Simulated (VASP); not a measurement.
## Geometry relaxation of NaTaO$_{2}$ (part 3 of 4)

The same run, continued: NaTaO$_{2}$ (P1, 8 atoms in the cell); Kohn-Sham DFT of a periodic cell, PBE, VASP PAW PBE potentials, recommended, no spin polarisation (VASP 6.6.1); cutoff 520 eV, 4×7×7 k-mesh, Gaussian smearing of 0.05 eV. The structure was built on a prototype by a generator; it need not be a known phase.

Geometry of the input (Å; fractional positions):
```
3.1024  1.6101  11.4971
-1.4533  0.7771  5.7282
0.0248  -1.8156  5.7719
Na 0.0874  0.1853  0.1720
Na 0.5950  0.1465  0.1681
Ta 0.4989  0.9881  0.0007
Ta 0.0019  0.0265  0.9925
O  0.3163  0.6003  0.5599
O  0.7940  0.5976  0.6007
O  0.3780  0.6847  0.7806
O  0.8818  0.7392  0.7168
```

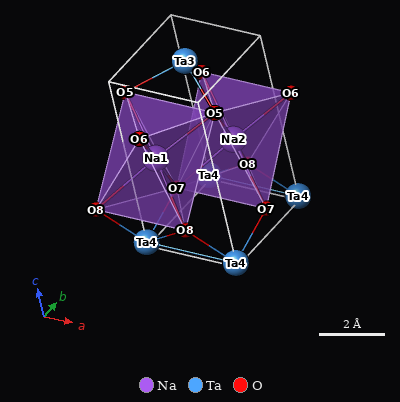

The geometry at step 0, counting from 0 (polyhedral view of the reduced cell, seen at an oblique angle; polyhedra are completed across the faces of the cell; atoms are numbered from 1 in the order of the input).

Parts of OUTCAR, continued
```
 -----------------------------------------------------------------------------------
     -0.01327      0.00604      3.15325         0.158619      0.063749     -0.417045
      1.57506      0.85358      8.92286        -0.149160     -0.096286      0.275048
      0.02454     -0.02949     17.81423         0.132409     -0.321568     -0.109963
     -0.00139     -1.74305      5.97409         0.301289     -0.049288      0.027134
      0.03480      0.00983     10.55215        -0.068681     -0.236341      0.406582
      1.51419      0.82910     16.49993         0.127738      0.155999      0.201101
      0.08820     -0.11076     13.20734        -0.651540      0.780762     -0.064410
      1.51172      0.88878     19.16135         0.149325     -0.297027     -0.318447
 -----------------------------------------------------------------------------------
    total drift:                                0.000041     -0.006362     -0.003866

  FREE ENERGIE OF THE ION-ELECTRON SYSTEM (eV)
  ---------------------------------------------------
  free  energy   TOTEN  =       -63.3292404105 eV

  energy  without entropy=      -63.3292404105  energy(sigma->0) =      -63.32924041

[... ionic steps 4 to 19 ...]

--------------------------------------- Ionic step       20  -------------------------------------------

 number of electron      59.9999955 magnetization

------------------------ aborting loop because EDIFF is reached ----------------------------------------

  FORCE on cell =-STRESS in cart. coord.  units (eV):
  Direction    XX          YY          ZZ          XY          YZ          ZX
  --------------------------------------------------------------------------------------
  -------------------------------------------------------------------------------------
  Total       -0.0928991     -0.0717273     -0.0656604      0.0079505      0.0015179     -0.0000801
  in kB       -1.6489776     -1.2731738     -1.1654845      0.1411232      0.0269426     -0.0014226
  external PRESSURE =      -1.3625453 kB  Pullay stress =       0.0000000 kB

 VOLUME and BASIS-vectors are now :
 -----------------------------------------------------------------------------
  energy-cutoff  :      520.00
  volume of cell :       90.26
      direct lattice vectors                 reciprocal lattice vectors
     2.958380107  1.706137515 11.886845320     0.168877571  0.097514603  0.028100192
    -1.481856782  0.853303300  5.944544589    -0.337681717  0.194964153  0.056058206
    -0.001086437 -1.711006995  5.944146031    -0.000009681 -0.389982697  0.055977236

 POSITION                                       TOTAL-FORCE (eV/Angst)
 -----------------------------------------------------------------------------------
      0.02030      0.01447      3.06191         0.006822     -0.017498      0.002457
      1.50528      0.85363      9.00483        -0.001669      0.024449      0.007759
      0.02299      0.00501     17.86729        -0.015129      0.023975     -0.002787
     -1.45657     -0.84761     11.92397         0.002673     -0.003956     -0.009166
      0.02156      0.01019     10.59385         0.011747     -0.029623      0.006980
      1.50263      0.85802     16.53747         0.000829      0.013143      0.005513
      0.02436      0.00755     13.25371         0.000113     -0.011227     -0.005695
      1.50363      0.86041     19.19727        -0.005385      0.000736     -0.005061
 -----------------------------------------------------------------------------------
    total drift:                                0.003478      0.006903      0.005226

  FREE ENERGIE OF THE ION-ELECTRON SYSTEM (eV)
  ---------------------------------------------------
  free  energy   TOTEN  =       -63.5576644205 eV

  energy  without entropy=      -63.5576644205  energy(sigma->0) =      -63.55766442

--------------------------------------- Ionic step       21  -------------------------------------------

 number of electron      59.9999956 magnetization

------------------------ aborting loop because EDIFF is reached ----------------------------------------

  FORCE on cell =-STRESS in cart. coord.  units (eV):
  Direction    XX          YY          ZZ          XY          YZ          ZX
  --------------------------------------------------------------------------------------
  -------------------------------------------------------------------------------------
  Total       -0.0082465      0.0253581      0.0573294      0.0136406      0.0027945     -0.0000594
  in kB       -0.1465087      0.4505190      1.0185276      0.2423422      0.0496479     -0.0010545
  external PRESSURE =       0.4408459 kB  Pullay stress =       0.0000000 kB

 VOLUME and BASIS-vectors are now :
 -----------------------------------------------------------------------------
  energy-cutoff  :      520.00
  volume of cell :       90.18
      direct lattice vectors                 reciprocal lattice vectors
     2.959273194  1.704892232 11.882443856     0.168912262  0.097554924  0.028093702
    -1.480825546  0.852833640  5.941953478    -0.337745702  0.195009830  0.056134164
    -0.000214988 -1.710757892  5.941871561    -0.000037231 -0.390101035  0.055980942

 POSITION                                       TOTAL-FORCE (eV/Angst)
 -----------------------------------------------------------------------------------
      0.02172      0.01256      3.05980         0.002156     -0.008739      0.005802
      1.50550      0.85528      9.00327         0.001622      0.012130     -0.007188
      0.02452      0.00387     17.86033         0.019991      0.030921     -0.004640
     -1.45414     -0.84768     11.91843        -0.029566     -0.012343      0.013232
      0.02343      0.00834     10.58988         0.009101     -0.017904     -0.014083
      1.50462      0.85771     16.53116         0.000358      0.005613     -0.010303
      0.02618      0.00615     13.24801        -0.006831     -0.001878      0.014994
      1.50499      0.85994     19.18957         0.003169     -0.007800      0.002186
 -----------------------------------------------------------------------------------
    total drift:                                0.002767      0.006680      0.006817

  FREE ENERGIE OF THE ION-ELECTRON SYSTEM (eV)
  ---------------------------------------------------
  free  energy   TOTEN  =       -63.5577607269 eV

  energy  without entropy=      -63.5577607269  energy(sigma->0) =      -63.55776073

--------------------------------------- Ionic step       22  -------------------------------------------

 number of electron      59.9999956 magnetization

 Free energy of the ion-electron system (eV)
  ---------------------------------------------------
  ext. energy  EPLUGINS =         0.00000000
  ---------------------------------------------------
  free energy    TOTEN  =       -63.55776388 eV

  energy without entropy =      -63.55776388  energy(sigma->0) =      -63.55776388

 E-fermi :   6.1760     XC(G=0): -11.3914

 val. band max:        5.9183518712   @ k =  -0.2500   0.4286   0.4286
 cond. band min:       7.4440654715   @ k =   0.0000   0.0000   0.0000
 fundamental gap:      1.5257136003
 Fermi energy:         6.1760212544

 k-point     1 :       0.0000    0.0000    0.0000
  band No.  band energies     occupation
      1     -29.8402      2.00000
      2     -29.5914      2.00000
      3     -29.3641      2.00000
      4     -29.0866      2.00000
      5     -28.8758      2.00000
      6     -28.8752      2.00000
      7     -18.9018      2.00000
      8     -18.7388      2.00000
      9     -18.6721      2.00000
     10     -18.6362      2.00000
     11     -18.6163      2.00000
     12     -18.6160      2.00000
     13     -14.7840      2.00000
     14     -13.6879      2.00000
     15     -13.4958      2.00000
     16     -13.3307      2.00000
     17      -2.4330      2.00000
     18      -1.9500      2.00000
     19      -0.7528      2.00000
     20      -0.4119      2.00000
     21       0.2820      2.00000
     22       0.7980      2.00000
     23       0.8018      2.00000
     24       1.2806      2.00000
     25       1.4824      2.00000
     26       1.4869      2.00000
     27       1.5819      2.00000
     28       1.6683      2.00000
     29       4.8153      2.00000
     30       5.2558      2.00000
     31       7.4441      0.00000
     32       8.0294      0.00000
     33       8.0316      0.00000
     34       9.3948      0.00000
     35       9.5476      0.00000
     36       9.5584      0.00000

 k-point     2 :       0.2500    0.0000    0.0000
  band No.  band energies     occupation
      1     -29.7084      2.00000
      2     -29.5588      2.00000
      3     -29.3981      2.00000
      4     -29.0562      2.00000
      5     -29.0272      2.00000
      6     -28.9070      2.00000
      7     -18.8625      2.00000
      8     -18.7252      2.00000
      9     -18.6641      2.00000
     10     -18.6602      2.00000
     11     -18.6518      2.00000
     12     -18.6243      2.00000
     13     -14.5909      2.00000
     14     -13.7370      2.00000
     15     -13.5732      2.00000
     16     -13.3762      2.00000
     17      -2.1120      2.00000
     18      -1.7961      2.00000
     19      -0.5980      2.00000
     20      -0.3343      2.00000
     21       0.2139      2.00000
     22       0.4302      2.00000
     23       0.9255      2.00000
     24       0.9401      2.00000
     25       1.2861      2.00000
     26       1.3832      2.00000
     27       1.5065      2.00000
     28       1.8419      2.00000
     29       4.6761      2.00000
     30       5.3677      2.00000
     31       7.4644      0.00000
     32       8.2579      0.00000
     33       8.3948      0.00000
     34       9.1799      0.00000
     35       9.1941      0.00000
     36       9.3643      0.00000

 k-point     3 :       0.5000    0.0000    0.0000
  band No.  band energies     occupation
      1     -29.4797      2.00000
      2     -29.4787      2.00000
      3     -29.3792      2.00000
      4     -29.3760      2.00000
      5     -28.9826      2.00000
      6     -28.9817      2.00000
      7     -18.7656      2.00000
      8     -18.7646      2.00000
      9     -18.6883      2.00000
     10     -18.6879      2.00000
     11     -18.6443      2.00000
     12     -18.6440      2.00000
     13     -14.1449      2.00000
     14     -14.1391      2.00000
     15     -13.4890      2.00000
     16     -13.4835      2.00000
     17      -1.5867      2.00000
     18      -1.5802      2.00000
     19      -0.5580      2.00000
     20      -0.5552      2.00000
     21       0.1816      2.00000
     22       0.1874      2.00000
     23       0.8100      2.00000
     24       0.8177      2.00000
     25       1.2733      2.00000
     26       1.2804      2.00000
     27       1.6511      2.00000
     28       1.6553      2.00000
     29       4.8878      2.00000
     30       4.8929      2.00000
     31       8.1465      0.00000
     32       8.1510      0.00000
     33       9.0259      0.00000
     34       9.0359      0.00000
     35       9.0752      0.00000
     36       9.0790      0.00000

 k-point     4 :       0.0000    0.1429    0.0000
  band No.  band energies     occupation
      1     -29.7493      2.00000
      2     -29.5496      2.00000
      3     -29.3643      2.00000
      4     -29.1886      2.00000
      5     -29.0699      2.00000
      6     -28.9155      2.00000
      7     -18.8720      2.00000
      8     -18.7214      2.00000
      9     -18.7028      2.00000
     10     -18.6723      2.00000
     11     -18.6370      2.00000
     12     -18.6267      2.00000
     13     -14.5368      2.00000
     14     -13.6711      2.00000
     15     -13.4918      2.00000
     16     -13.3890      2.00000
     17      -2.0263      2.00000
     18      -1.5575      2.00000
     19      -0.9737      2.00000
     20      -0.4170      2.00000
     21       0.0765      2.00000
     22       0.4127      2.00000
     23       0.8219      2.00000
     24       0.9763      2.00000
     25       1.1541      2.00000
     26       1.2352      2.00000
     27       1.3554      2.00000
     28       1.8360      2.00000
     29       4.9179      2.00000
     30       5.3399      2.00000
     31       7.4985      0.00000
     32       8.3338      0.00000
     33       8.5365      0.00000
     34       9.1074      0.00000
     35       9.1451      0.00000
     36       9.6987      0.00000

 k-point     5 :       0.2500    0.1429   -0.0000
  band No.  band energies     occupation
      1     -29.7637      2.00000
      2     -29.5538      2.00000
      3     -29.3599      2.00000
      4     -29.1956      2.00000
      5     -29.0496      2.00000
      6     -28.9123      2.00000
      7     -18.8763      2.00000
      8     -18.7241      2.00000
      9     -18.7047      2.00000
     10     -18.6666      2.00000
     11     -18.6347      2.00000
     12     -18.6259      2.00000
     13     -14.5547      2.00000
     14     -13.6693      2.00000
     15     -13.4763      2.00000
     16     -13.3900      2.00000
     17      -2.0425      2.00000
     18      -1.5923      2.00000
     19      -1.0102      2.00000
     20      -0.4183      2.00000
     21       0.1394      2.00000
     22       0.4556      2.00000
     23       0.8453      2.00000
     24       0.9573      2.00000
     25       1.1456      2.00000
     26       1.2565      2.00000
     27       1.3288      2.00000
     28       1.8156      2.00000
     29       4.9427      2.00000
     30       5.3712      2.00000
     31       7.5177      0.00000
     32       8.2957      0.00000
     33       8.4707      0.00000
     34       9.1702      0.00000
     35       9.1900      0.00000
     36       9.8029      0.00000

 [... the levels of 18 k-points are left out ...]

 k-point    24 :       0.0000    0.2857    0.1429
  band No.  band energies     occupation
      1     -29.5104      2.00000
      2     -29.4807      2.00000
      3     -29.4346      2.00000
      4     -29.3452      2.00000
      5     -29.0791      2.00000
      6     -29.0088      2.00000
      7     -18.8022      2.00000
      8     -18.7544      2.00000
      9     -18.6918      2.00000
     10     -18.6794      2.00000
     11     -18.6645      2.00000
     12     -18.6509      2.00000
     13     -14.1425      2.00000
     14     -13.8773      2.00000
     15     -13.5635      2.00000
     16     -13.4875      2.00000
     17      -1.4397      2.00000
     18      -1.2019      2.00000
     19      -0.6657      2.00000
     20      -0.5911      2.00000
     21      -0.2615      2.00000
     22       0.2328      2.00000
     23       0.3146      2.00000
     24       0.5933      2.00000
     25       1.1904      2.00000
     26       1.2073      2.00000
     27       1.6268      2.00000
     28       1.7743      2.00000
     29       4.7369      2.00000
     30       4.9377      2.00000
     31       7.8799      0.00000
     32       8.4089      0.00000
     33       9.0667      0.00000
     34       9.0747      0.00000
     35       9.2624      0.00000
     36       9.8249      0.00000

 [... further k-points ...]

------------------------ aborting loop because EDIFF is reached ----------------------------------------

  FORCE on cell =-STRESS in cart. coord.  units (eV):
  Direction    XX          YY          ZZ          XY          YZ          ZX
  --------------------------------------------------------------------------------------
  -------------------------------------------------------------------------------------
  Total        0.0706554      0.1083623      0.1362933      0.0157960      0.0053972     -0.0075391
  in kB        1.2551250      1.9249510      2.4211198      0.2806000      0.0958763     -0.1339249
  external PRESSURE =       1.8670652 kB  Pullay stress =       0.0000000 kB

 VOLUME and BASIS-vectors are now :
 -----------------------------------------------------------------------------
  energy-cutoff  :      520.00
  volume of cell :       90.19
      direct lattice vectors                 reciprocal lattice vectors
     2.959150243  1.705063669 11.883049802     0.168907485  0.097549371  0.028094596
    -1.480967515  0.852898297  5.942310194    -0.337736891  0.195003540  0.056123702
    -0.000334960 -1.710792185  5.942184686    -0.000033437 -0.390084739  0.055980432

 POSITION                                       TOTAL-FORCE (eV/Angst)
 -----------------------------------------------------------------------------------
      0.02152      0.01282      3.06009         0.007355     -0.017784      0.001730
      1.50547      0.85505      9.00348        -0.001246      0.023725      0.002397
      0.02431      0.00402     17.86129         0.009132      0.028057     -0.003677
     -1.45447     -0.84767     11.91919        -0.020511     -0.009715      0.005311
      0.02317      0.00859     10.59042         0.010384     -0.022749     -0.009682
      1.50435      0.85775     16.53203         0.000995      0.008340     -0.006833
      0.02593      0.00634     13.24880        -0.005760     -0.005008      0.010617
      1.50480      0.86000     19.19063        -0.000349     -0.004868      0.000137
 -----------------------------------------------------------------------------------
    total drift:                                0.004681      0.007797      0.004914

  FREE ENERGIE OF THE ION-ELECTRON SYSTEM (eV)
  ---------------------------------------------------
  free  energy   TOTEN  =       -63.5577638849 eV

  energy  without entropy=      -63.5577638849  energy(sigma->0) =      -63.55776388

 reached required accuracy - stopping structural energy minimisation
```

CONTCAR
```
NaTaO2
   1.00000000000000
     2.9591502434807375    1.7050636690990013   11.8830498017472657
    -1.4809675151193940    0.8528982974987870    5.9423101941853647
    -0.0003349598535178   -1.7107921854422818    5.9421846856369012
  Na              Ta              O
     2     2     4
Direct
     0.0908583526848585    0.1669748661916015    0.1663025969648020
     0.5906433509869531    0.1635952661878057    0.1704261089217724
     0.5063040826651187    0.9950164167526219    0.9983122687459899
     0.0065041752075056    0.9948797902262483    0.9979519461793814
     0.3022858096909459    0.5882239302590169    0.5895034584152347
     0.8022297180289925    0.5870296103133399    0.5908232297396412
     0.3772177887113635    0.7360508271696355    0.7391990904285035
     0.8772186320242585    0.7365253228997278    0.7387749506046709

  0.00000000E+00  0.00000000E+00  0.00000000E+00
  0.00000000E+00  0.00000000E+00  0.00000000E+00
  0.00000000E+00  0.00000000E+00  0.00000000E+00
  0.00000000E+00  0.00000000E+00  0.00000000E+00
  0.00000000E+00  0.00000000E+00  0.00000000E+00
  0.00000000E+00  0.00000000E+00  0.00000000E+00
  0.00000000E+00  0.00000000E+00  0.00000000E+00
  0.00000000E+00  0.00000000E+00  0.00000000E+00
```

Trajectory as extended XYZ (Å, eV, eV/Å), 22 frames, from step=0 to step=21
```
8
Lattice="3.1024 1.6101 11.4971 -1.4533 0.7771 5.7282 0.0248 -1.8156 5.7719" Properties=species:S:1:pos:R:3:forces:R:3 step=0 energy=-62.40801
Na    0.0062   -0.0274    3.0590    0.1012   0.0435  -0.1008
Na    1.6372    0.7667    8.6505   -0.0299  -0.1041   0.0518
Ta    0.1119    1.5699   11.4008    0.5265   1.3505   3.9464
Ta   -0.0081   -1.7784    5.9026    1.6391  -0.5492  -3.8083
O     0.1227   -0.0407   10.3065   -0.7485  -2.4482  -3.1359
O     1.6097    0.6522   16.0188    0.7832   0.4423  -0.9094
O     0.1969   -0.2766   12.7737   -0.7780   1.3079   1.2332
O     1.6791    0.6927   18.5091   -1.4936  -0.0427   2.7231
```

(Continued in part 4 of 4.)

Run time: the PBE cell relaxation behind this (8 atoms in its input) took 46 min on 4 MPI ranks of Intel Xeon Platinum 8259CL (Skylake/Cascade Lake). Launch command: `mpirun -np 4 vasp_std > vasp.out`. The host was shared with other jobs, which can slow a run.

Follow-up:

The output of the VASP run above holds a warning:

```
You have a (more or less) 'small supercell' and for smaller cells
it is recommended to use the reciprocal-space projection scheme!
The real-space optimization is not efficient for small cells and it
is also less accurate ...
Therefore, set LREAL=.FALSE. in the INCAR file.
```

LREAL = Auto evaluates the projectors on a real-space grid. That approximation is meant to save time in large cells, and LREAL = .FALSE. avoids its error.

The run was repeated with this line in the INCAR, and nothing else changed:

```
LREAL = .FALSE.
```

The warning no longer appears.

|  | first run | second run |
| --- | --- | --- |
| energy per atom, σ → 0 (eV) | -7.9447 | -7.9446 |
| relaxed volume per atom (Å³) | 11.27 | 11.28 |

Here the values hardly move, which could only be known by checking.

Both runs used VASP 6.6.1, the later one in a build with local bug fixes. The second took 51 min on one core of an Intel Xeon 6975P-C, on a shared host.
